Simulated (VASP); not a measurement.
# Geometry relaxation, with input and output: SiC (part 2 of 3)

The same run, continued: SiC (4 atoms in the cell); Kohn-Sham DFT of a periodic cell, PBE, VASP PAW PBE potentials, recommended, no spin polarisation (VASP 6.6.1); cutoff 250 eV, 12×12×6 k-mesh, Gaussian smearing of 0.02 eV. The structure derives from an entry of the Crystallography Open Database.

Geometry of the input (Å; fractional positions):
```
3.0266  0.0000  -0.0000
-1.5133  2.6211  0.0000
-0.0000  0.0000  4.9657
Si 0.3333  0.6667  0.0047
Si 0.6667  0.3333  0.5047
C  0.3333  0.6667  0.3803
C  0.6667  0.3333  0.8803
```

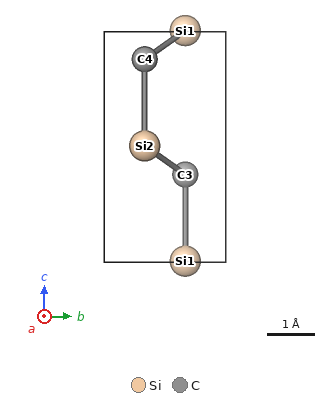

*The geometry at step 3, counting from 0 (ball-and-stick view of the cell of the calculation, along the a axis; atoms are numbered from 1 in the order of the input).*

Parts of OUTCAR, continued
```
  FORCE on cell =-STRESS in cart. coord.  units (eV):
  Direction    XX          YY          ZZ          XY          YZ          ZX
  --------------------------------------------------------------------------------------
  -------------------------------------------------------------------------------------
  Total        0.5903099      0.5903099      0.5571237      0.0000000      0.0000000      0.0000000
  in kB       24.3298687     24.3298687     22.9620872      0.0000000      0.0000000      0.0000000
  external PRESSURE =      23.8739415 kB  Pullay stress =       0.0000000 kB

 VOLUME and BASIS-vectors are now :
 -----------------------------------------------------------------------------
  energy-cutoff  :      250.00
  volume of cell :       38.87
      direct lattice vectors                 reciprocal lattice vectors
     3.013001762  0.000000000  0.000000000     0.331894927  0.191619626 -0.000000000
    -1.506500881  2.609336066  0.000000000    -0.000000000  0.383239251  0.000000000
     0.000000000  0.000000000  4.944489716     0.000000000  0.000000000  0.202245339

 POSITION                                       TOTAL-FORCE (eV/Angst)
 -----------------------------------------------------------------------------------
     -0.00000      1.73956      0.02321         0.000000     -0.000000      0.002922
      1.50650      0.86978      2.49546         0.000000      0.000000      0.002922
     -0.00000      1.73956      1.88042        -0.000000     -0.000000     -0.002922
      1.50650      0.86978      4.35266        -0.000000      0.000000     -0.002922
 -----------------------------------------------------------------------------------
    total drift:                               -0.000004      0.000002      0.000154

  FREE ENERGIE OF THE ION-ELECTRON SYSTEM (eV)
  ---------------------------------------------------
  free  energy   TOTEN  =       -29.9842328462 eV

  energy  without entropy=      -29.9842328462  energy(sigma->0) =      -29.98423285

--------------------------------------- Ionic step        3  -------------------------------------------

 number of electron      16.0000003 magnetization

------------------------ aborting loop because EDIFF is reached ----------------------------------------

  FORCE on cell =-STRESS in cart. coord.  units (eV):
  Direction    XX          YY          ZZ          XY          YZ          ZX
  --------------------------------------------------------------------------------------
  -------------------------------------------------------------------------------------
  Total        0.0018975      0.0018975      0.0007617      0.0000000      0.0000000      0.0000000
  in kB        0.0775789      0.0775789      0.0311400      0.0000000      0.0000000      0.0000000
  external PRESSURE =       0.0620993 kB  Pullay stress =       0.0000000 kB

 VOLUME and BASIS-vectors are now :
 -----------------------------------------------------------------------------
  energy-cutoff  :      250.00
  volume of cell :       39.19
      direct lattice vectors                 reciprocal lattice vectors
     3.021268682  0.000000000  0.000000000     0.330986782  0.191095308 -0.000000000
    -1.510634341  2.616495428  0.000000000    -0.000000000  0.382190616  0.000000000
     0.000000000  0.000000000  4.957358060     0.000000000  0.000000000  0.201720349

 POSITION                                       TOTAL-FORCE (eV/Angst)
 -----------------------------------------------------------------------------------
     -0.00000      1.74433      0.02321         0.000000      0.000000      0.002410
      1.51063      0.87217      2.50189        -0.000000      0.000000      0.002410
     -0.00000      1.74433      1.88537        -0.000000     -0.000000     -0.002410
      1.51063      0.87217      4.36405        -0.000000      0.000000     -0.002410
 -----------------------------------------------------------------------------------
    total drift:                               -0.000004      0.000002      0.000208

  FREE ENERGIE OF THE ION-ELECTRON SYSTEM (eV)
  ---------------------------------------------------
  free  energy   TOTEN  =       -29.9865622086 eV

  energy  without entropy=      -29.9865622086  energy(sigma->0) =      -29.98656221

--------------------------------------- Ionic step        4  -------------------------------------------

 number of electron      16.0000003 magnetization

------------------------ aborting loop because EDIFF is reached ----------------------------------------

  FORCE on cell =-STRESS in cart. coord.  units (eV):
  Direction    XX          YY          ZZ          XY          YZ          ZX
  --------------------------------------------------------------------------------------
  -------------------------------------------------------------------------------------
  Total       -0.0044947     -0.0044947     -0.0053792      0.0000000      0.0000000      0.0000000
  in kB       -0.1837399     -0.1837399     -0.2198989      0.0000000      0.0000000      0.0000000
  external PRESSURE =      -0.1957929 kB  Pullay stress =       0.0000000 kB

 VOLUME and BASIS-vectors are now :
 -----------------------------------------------------------------------------
  energy-cutoff  :      250.00
  volume of cell :       39.19
      direct lattice vectors                 reciprocal lattice vectors
     3.021375376  0.000000000  0.000000000     0.330975094  0.191088560 -0.000000000
    -1.510687688  2.616587828  0.000000000    -0.000000000  0.382177120  0.000000000
     0.000000000  0.000000000  4.957524140     0.000000000  0.000000000  0.201713592

 POSITION                                       TOTAL-FORCE (eV/Angst)
 -----------------------------------------------------------------------------------
     -0.00000      1.74439      0.02321         0.000000     -0.000000      0.002406
      1.51069      0.87220      2.50197         0.000000      0.000000      0.002406
     -0.00000      1.74439      1.88544         0.000000      0.000000     -0.002406
      1.51069      0.87220      4.36420        -0.000000     -0.000000     -0.002406
 -----------------------------------------------------------------------------------
    total drift:                               -0.000004      0.000002      0.000188

  FREE ENERGIE OF THE ION-ELECTRON SYSTEM (eV)
  ---------------------------------------------------
  free  energy   TOTEN  =       -29.9865620290 eV

  energy  without entropy=      -29.9865620290  energy(sigma->0) =      -29.98656203

--------------------------------------- Ionic step        5  -------------------------------------------

 number of electron      16.0000003 magnetization

------------------------ aborting loop because EDIFF is reached ----------------------------------------

  FORCE on cell =-STRESS in cart. coord.  units (eV):
  Direction    XX          YY          ZZ          XY          YZ          ZX
  --------------------------------------------------------------------------------------
  -------------------------------------------------------------------------------------
  Total       -0.0080919     -0.0080919     -0.0013586      0.0000000      0.0000000     -0.0000000
  in kB       -0.3307932     -0.3307932     -0.0555372      0.0000000      0.0000000     -0.0000000
  external PRESSURE =      -0.2390412 kB  Pullay stress =       0.0000000 kB

 VOLUME and BASIS-vectors are now :
 -----------------------------------------------------------------------------
  energy-cutoff  :      250.00
  volume of cell :       39.19
      direct lattice vectors                 reciprocal lattice vectors
     3.021384653  0.000000000  0.000000000     0.330974078  0.191087973 -0.000000000
    -1.510692327  2.616595862  0.000000000    -0.000000000  0.382175946  0.000000000
     0.000000000 -0.000000000  4.957480133    -0.000000000 -0.000000000  0.201715382

 POSITION                                       TOTAL-FORCE (eV/Angst)
 -----------------------------------------------------------------------------------
     -0.00000      1.74440      0.02331        -0.000000      0.000000     -0.001847
      1.51069      0.87220      2.50205        -0.000000      0.000000     -0.001847
     -0.00000      1.74440      1.88532         0.000000      0.000000      0.001847
      1.51069      0.87220      4.36406         0.000000     -0.000000      0.001847
 -----------------------------------------------------------------------------------
    total drift:                               -0.000004      0.000002     -0.000169

  FREE ENERGIE OF THE ION-ELECTRON SYSTEM (eV)
  ---------------------------------------------------
  free  energy   TOTEN  =       -29.9865619364 eV

  energy  without entropy=      -29.9865619364  energy(sigma->0) =      -29.98656194

--------------------------------------- Ionic step        6  -------------------------------------------

 number of electron      16.0000003 magnetization

------------------------ aborting loop because EDIFF is reached ----------------------------------------

  FORCE on cell =-STRESS in cart. coord.  units (eV):
  Direction    XX          YY          ZZ          XY          YZ          ZX
  --------------------------------------------------------------------------------------
  -------------------------------------------------------------------------------------
  Total       -0.0080723     -0.0080723     -0.0013255      0.0000000      0.0000000      0.0000000
  in kB       -0.3299916     -0.3299916     -0.0541846      0.0000000      0.0000000      0.0000000
  external PRESSURE =      -0.2380559 kB  Pullay stress =       0.0000000 kB

 VOLUME and BASIS-vectors are now :
 -----------------------------------------------------------------------------
  energy-cutoff  :      250.00
  volume of cell :       39.19
      direct lattice vectors                 reciprocal lattice vectors
     3.021380559  0.000000000  0.000000000     0.330974527  0.191088232 -0.000000000
    -1.510690279  2.616592317  0.000000000    -0.000000000  0.382176464  0.000000000
     0.000000000 -0.000000000  4.957499555    -0.000000000 -0.000000000  0.201714592

 POSITION                                       TOTAL-FORCE (eV/Angst)
 -----------------------------------------------------------------------------------
     -0.00000      1.74439      0.02327        -0.000000      0.000000     -0.000142
      1.51069      0.87220      2.50202         0.000000      0.000000     -0.000142
     -0.00000      1.74439      1.88537         0.000000     -0.000000      0.000142
      1.51069      0.87220      4.36412        -0.000000      0.000000      0.000142
 -----------------------------------------------------------------------------------
    total drift:                               -0.000004      0.000002      0.000356

  FREE ENERGIE OF THE ION-ELECTRON SYSTEM (eV)
  ---------------------------------------------------
  free  energy   TOTEN  =       -29.9865620971 eV

  energy  without entropy=      -29.9865620971  energy(sigma->0) =      -29.98656210

--------------------------------------- Ionic step        7  -------------------------------------------

 number of electron      16.0000003 magnetization

 Free energy of the ion-electron system (eV)
  ---------------------------------------------------
  ext. energy  EPLUGINS =         0.00000000
  ---------------------------------------------------
  free energy    TOTEN  =       -29.98656251 eV

  energy without entropy =      -29.98656251  energy(sigma->0) =      -29.98656251

 E-fermi :   9.1295     XC(G=0): -11.5924

 val. band max:        8.9709802590   @ k =   0.0000   0.0000   0.0000
 cond. band min:      11.1029643482   @ k =   0.3333   0.3333   0.0000
 fundamental gap:      2.1319840892
 Fermi energy:         9.1294979789

 k-point     1 :       0.0000    0.0000    0.0000
  band No.  band energies     occupation
      1      -7.1801      2.00000
      2      -3.4404      2.00000
      3      -0.1230      2.00000
      4       7.6464      2.00000
      5       7.6464      2.00000
      6       8.8172      2.00000
      7       8.9710      2.00000
      8       8.9710      2.00000
      9      14.1133      0.00000
     10      15.5756      0.00000
     11      15.9121      0.00000
     12      15.9121      0.00000

 k-point     2 :       0.0833   -0.0000    0.0000
  band No.  band energies     occupation
      1      -7.0550      2.00000
      2      -3.3353      2.00000
      3      -0.0200      2.00000
      4       6.8895      2.00000
      5       7.3713      2.00000
      6       8.4836      2.00000
      7       8.7253      2.00000
      8       8.9032      2.00000
      9      14.5169      0.00000
     10      15.4544      0.00000
     11      16.0525      0.00000
     12      16.1794      0.00000

 k-point     3 :       0.1667   -0.0000    0.0000
  band No.  band energies     occupation
      1      -6.6816      2.00000
      2      -3.0270      2.00000
      3       0.3257      2.00000
      4       5.3206      2.00000
      5       6.8545      2.00000
      6       7.3281      2.00000
      7       8.4472      2.00000
      8       8.6750      2.00000
      9      14.0469      0.00000
     10      16.0833      0.00000
     11      16.3431      0.00000
     12      16.7069      0.00000

 k-point     4 :       0.2500   -0.0000    0.0000
  band No.  band energies     occupation
      1      -6.0714      2.00000
      2      -2.5528      2.00000
      3       0.8671      2.00000
      4       3.6161      2.00000
      5       5.9066      2.00000
      6       6.3092      2.00000
      7       7.9057      2.00000
      8       8.3591      2.00000
      9      13.1529      0.00000
     10      14.9099      0.00000
     11      16.7096      0.00000
     12      16.9088      0.00000

 k-point     5 :       0.3333    0.0000    0.0000
  band No.  band energies     occupation
      1      -5.2553      2.00000
      2      -2.0449      2.00000
      3       1.3069      2.00000
      4       2.3892      2.00000
      5       4.4401      2.00000
      6       5.8594      2.00000
      7       7.0421      2.00000
      8       8.0387      2.00000
      9      12.4182      0.00000
     10      13.9320      0.00000
     11      16.5732      0.00000
     12      16.6411      0.00000

 [... the levels of 18 k-points are left out ...]

 k-point    24 :       0.3333    0.0000    0.1667
  band No.  band energies     occupation
      1      -5.1213      2.00000
      2      -2.4564      2.00000
      3       1.3869      2.00000
      4       3.0346      2.00000
      5       4.0118      2.00000
      6       5.9755      2.00000
      7       7.2792      2.00000
      8       7.8396      2.00000
      9      12.4405      0.00000
     10      13.5195      0.00000
     11      16.1179      0.00000
     12      17.0631      0.00000

 [... further k-points ...]

------------------------ aborting loop because EDIFF is reached ----------------------------------------

  FORCE on cell =-STRESS in cart. coord.  units (eV):
  Direction    XX          YY          ZZ          XY          YZ          ZX
  --------------------------------------------------------------------------------------
  -------------------------------------------------------------------------------------
  Total        0.0020907      0.0020907      0.0020477      0.0000000      0.0000000     -0.0000000
  in kB        0.0854782      0.0854782      0.0837189      0.0000000      0.0000000     -0.0000000
  external PRESSURE =       0.0848918 kB  Pullay stress =       0.0000000 kB

 VOLUME and BASIS-vectors are now :
 -----------------------------------------------------------------------------
  energy-cutoff  :      250.00
  volume of cell :       39.19
      direct lattice vectors                 reciprocal lattice vectors
     3.021226493  0.000000000  0.000000000     0.330991404  0.191097977 -0.000000000
    -1.510613247  2.616458892  0.000000000    -0.000000000  0.382195953  0.000000000
     0.000000000 -0.000000000  4.957447937    -0.000000000 -0.000000000  0.201716692

 POSITION                                       TOTAL-FORCE (eV/Angst)
 -----------------------------------------------------------------------------------
     -0.00000      1.74431      0.02328        -0.000000      0.000000     -0.000249
      1.51061      0.87215      2.50201         0.000000     -0.000000     -0.000249
     -0.00000      1.74431      1.88533         0.000000      0.000000      0.000249
      1.51061      0.87215      4.36406        -0.000000     -0.000000      0.000249
 -----------------------------------------------------------------------------------
    total drift:                               -0.000004      0.000002      0.000200

  FREE ENERGIE OF THE ION-ELECTRON SYSTEM (eV)
  ---------------------------------------------------
  free  energy   TOTEN  =       -29.9865625106 eV

  energy  without entropy=      -29.9865625106  energy(sigma->0) =      -29.98656251

 reached required accuracy - stopping structural energy minimisation
```

CONTCAR
```
SiC
   1.00000000000000
     3.0212264932692072    0.0000000000000000    0.0000000000000000
    -1.5106132466346036    2.6164588918530680    0.0000000000000000
     0.0000000000000000   -0.0000000000000000    4.9574479374513354
  Si              C
     2     2
Direct
     0.3333333300000021    0.6666666699999979    0.0046966385992037
     0.6666666699999979    0.3333333300000021    0.5046966385992036
     0.3333333300000021    0.6666666699999979    0.3803033614007943
     0.6666666699999979    0.3333333300000021    0.8803033614007945

  0.00000000E+00  0.00000000E+00  0.00000000E+00
  0.00000000E+00  0.00000000E+00  0.00000000E+00
  0.00000000E+00  0.00000000E+00  0.00000000E+00
  0.00000000E+00  0.00000000E+00  0.00000000E+00
```

Trajectory as extended XYZ (Å, eV, eV/Å), 7 frames, from step=0 to step=6
```
4
Lattice="3.0266 0.0000 0.0000 -1.5133 2.6211 0.0000 0.0000 0.0000 4.9657" Properties=species:S:1:pos:R:3:forces:R:3 step=0 energy=-29.98560
Si    0.0000    1.7474    0.0232    0.0000   0.0000   0.0021
Si    1.5133    0.8737    2.5060    0.0000   0.0000   0.0021
C     0.0000    1.7474    1.8886    0.0000   0.0000  -0.0021
C     1.5133    0.8737    4.3714    0.0000   0.0000  -0.0021
4
Lattice="3.0130 0.0000 0.0000 -1.5065 2.6093 0.0000 0.0000 0.0000 4.9445" Properties=species:S:1:pos:R:3:forces:R:3 step=1 energy=-29.98423
Si    0.0000    1.7396    0.0232    0.0000   0.0000   0.0029
Si    1.5065    0.8698    2.4955    0.0000   0.0000   0.0029
C     0.0000    1.7396    1.8804    0.0000   0.0000  -0.0029
C     1.5065    0.8698    4.3527    0.0000   0.0000  -0.0029
4
Lattice="3.0213 0.0000 0.0000 -1.5106 2.6165 0.0000 0.0000 0.0000 4.9574" Properties=species:S:1:pos:R:3:forces:R:3 step=2 energy=-29.98656
Si    0.0000    1.7443    0.0232    0.0000   0.0000   0.0024
Si    1.5106    0.8722    2.5019    0.0000   0.0000   0.0024
C     0.0000    1.7443    1.8854    0.0000   0.0000  -0.0024
C     1.5106    0.8722    4.3641    0.0000   0.0000  -0.0024
4
Lattice="3.0214 0.0000 0.0000 -1.5107 2.6166 0.0000 0.0000 0.0000 4.9575" Properties=species:S:1:pos:R:3:forces:R:3 step=3 energy=-29.98656
Si    0.0000    1.7444    0.0232    0.0000   0.0000   0.0024
Si    1.5107    0.8722    2.5020    0.0000   0.0000   0.0024
C     0.0000    1.7444    1.8854    0.0000   0.0000  -0.0024
C     1.5107    0.8722    4.3642    0.0000   0.0000  -0.0024
4
Lattice="3.0214 0.0000 0.0000 -1.5107 2.6166 0.0000 0.0000 -0.0000 4.9575" Properties=species:S:1:pos:R:3:forces:R:3 step=4 energy=-29.98656
Si    0.0000    1.7444    0.0233    0.0000   0.0000  -0.0018
Si    1.5107    0.8722    2.5021    0.0000   0.0000  -0.0018
C     0.0000    1.7444    1.8853    0.0000   0.0000   0.0018
C     1.5107    0.8722    4.3641    0.0000   0.0000   0.0018
4
Lattice="3.0214 0.0000 0.0000 -1.5107 2.6166 0.0000 0.0000 -0.0000 4.9575" Properties=species:S:1:pos:R:3:forces:R:3 step=5 energy=-29.98656
Si    0.0000    1.7444    0.0233    0.0000   0.0000  -0.0001
Si    1.5107    0.8722    2.5020    0.0000   0.0000  -0.0001
C     0.0000    1.7444    1.8854    0.0000   0.0000   0.0001
C     1.5107    0.8722    4.3641    0.0000   0.0000   0.0001
4
Lattice="3.0212 0.0000 0.0000 -1.5106 2.6165 0.0000 0.0000 -0.0000 4.9574" Properties=species:S:1:pos:R:3:forces:R:3 step=6 energy=-29.98656
Si    0.0000    1.7443    0.0233    0.0000   0.0000  -0.0002
Si    1.5106    0.8722    2.5020    0.0000   0.0000  -0.0002
C     0.0000    1.7443    1.8853    0.0000   0.0000   0.0002
C     1.5106    0.8722    4.3641    0.0000   0.0000   0.0002
```

(Continued in part 3 of 3.)

Run time: the PBE cell relaxation behind this (4 atoms in its input) needed 42 s (wall time) on one MPI rank of AMD EPYC 7R43 (Zen 3). The command was `mpirun -np 1 vasp_std > vasp.out`. The host was shared, so the time is rough.

Refining the calculation:

There is a fault in the input of the VASP run above. ENCUT = 250 eV lies below the default cutoff (ENMAX) of the C potential. An incomplete basis shows most in the stress, where it acts as a false pressure (Pulay stress), and so also in a relaxed cell. The usual choice for stresses is about 1.3 times the largest ENMAX.

The run was repeated with this line in the INCAR, all else as before:

```
ENCUT = 520
```

|  | first run | second run |
| --- | --- | --- |
| relaxed volume per atom (Å³) | 9.80 | 10.50 |
| relaxed length of the first cell vector (Å) | 3.021 | 3.092 |
| relaxed length of the third cell vector (Å) | 4.957 | 5.074 |
| gap on the k mesh (eV) | 2.13 | 2.30 |

With the change the relaxed volume per atom grows by 0.70 Å³ (7.1 %) and the gap rises by 0.17 eV. As far as this setting goes, the second run's values are the better ones. The other settings and the input cell are as before, and weren't tested.

Both runs used VASP 6.6.1, the later one in a build with local bug fixes that don't change this comparison. The second took 70 s on one core of an Intel Xeon 6975P-C, on a shared host.
